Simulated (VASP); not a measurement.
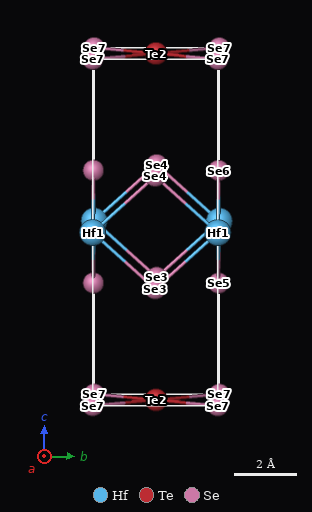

Solid HfTeSe5 (a generated structure, set up in P4/mmm), before the relaxation. The picture is a ball-and-stick view of the cell of the calculation, seen from a free direction.

The run lets cell and atoms move.

These are results of VASP 6.6.1, Kohn-Sham DFT of a periodic cell, PBE, VASP PAW PBE potentials, recommended, not measurements.

The input:
```
SYSTEM = HfTeSe5
PREC = Accurate ; ENCUT = 520
EDIFF = 1E-6 ; ISMEAR = 0
SIGMA = 0.1 ; LREAL = .False.
LASPH = .True. ; NELM = 120
ALGO = Normal ; ISIF = 3
LWAVE = .False. ; LCHARG = .False.
GGA = PE ; IBRION = 2
NSW = 90 ; EDIFFG = -0.01
KPAR = 4
```

Command:
```bash
cat potpaw_PBE.64/Hf_pv/POTCAR potpaw_PBE.64/Te/POTCAR potpaw_PBE.64/Se/POTCAR > POTCAR
mpirun -np 4 vasp_std > vasp.out
```

The structure:
```
CELL_PARAMETERS angstrom
4.09200 0.00000 0.00000
0.00000 4.09200 0.00000
0.00000 0.00000 11.37400
ATOMIC_POSITIONS crystal
Hf 0.00000 0.00000 0.50000
Te 0.50000 0.50000 0.00000
Se 0.00000 0.50000 0.33744
Se 0.00000 0.50000 0.66256
Se 0.50000 0.00000 0.33744
Se 0.50000 0.00000 0.66256
Se 0.00000 0.00000 0.00000
```

Q: Where does the relaxation end?

A: After 21 geometry steps the energy has fallen by 1.9 meV per atom. Largest force component: 0.086 eV/Å at the start, 0.0076 eV/Å at the end. The pressure goes from 0.49 to −0.04 GPa. The largest moves relative to the cell, 0.071 Å, are those of Se3, Se4, Se5 and Se6. Se4 goes along −c. Hf and Te stay in place. The drawn cell changes as follows: a = b unchanged at 4.092 Å, c 11.374 → 11.914 Å (+4.7 %); the volume changes by +4.7 %. Some distances before and after: Hf1–Se3 2.758 → 2.769 Å. The space group stays P4/mmm (No. 123).

After the run, drawn alike:

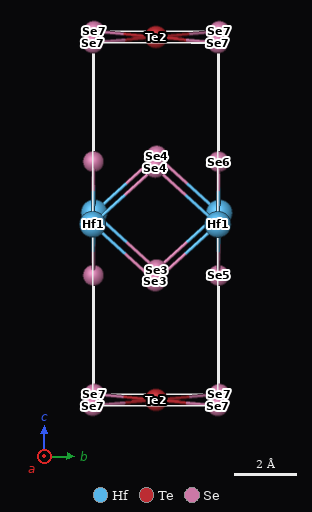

Limits of the set-up: layers or molecules are held without a dispersion correction, so any spacing between them is unreliable.

The PBE cell relaxation behind this (7 atoms in its input) took 9.6 min (wall time) on 4 MPI ranks of Intel Xeon Platinum 8488C (Sapphire Rapids). The host was shared with other jobs, which can slow a run.

Follow-up:

The output of the VASP run above holds a warning:

```
Your highest band is occupied at some k-points! Unless you are
performing a calculation for an insulator or semiconductor, without
unoccupied bands, you have included TOO FEW BANDS!! Please increase
the parameter NBANDS in file INCAR to ensure that the highest band
is unoccupied at all k-points. It is always recommended to include
a few unoccupied bands to accelerate the convergence of
molecular-dynamics runs (even for insulators or semiconductors),
since the presence of unoccupied bands improves wavefunction
prediction and helps to suppress 'band-crossings'.
```

With 27 bands the highest one wasn't always empty. A run without an empty band can't tell whether further states should be occupied, and if they should, its results are off.

So the calculation was run again with this line in the INCAR, all else as before:

```
NBANDS = 38
```

The warning no longer appears.

|  | first run | second run |
| --- | --- | --- |
| relaxed length of the first cell vector (Å) | 4.092 | 4.092 |
| relaxed length of the third cell vector (Å) | 11.914 | 11.967 |

Here the values hardly move, which could only be known by checking. The table's cell vectors are those of the input file, which needn't be the axes named or drawn above.

Both runs used VASP 6.6.1, the later one in a build with local bug fixes. The second took 27 min on one core of an Intel Xeon 6975P-C, on a shared host.
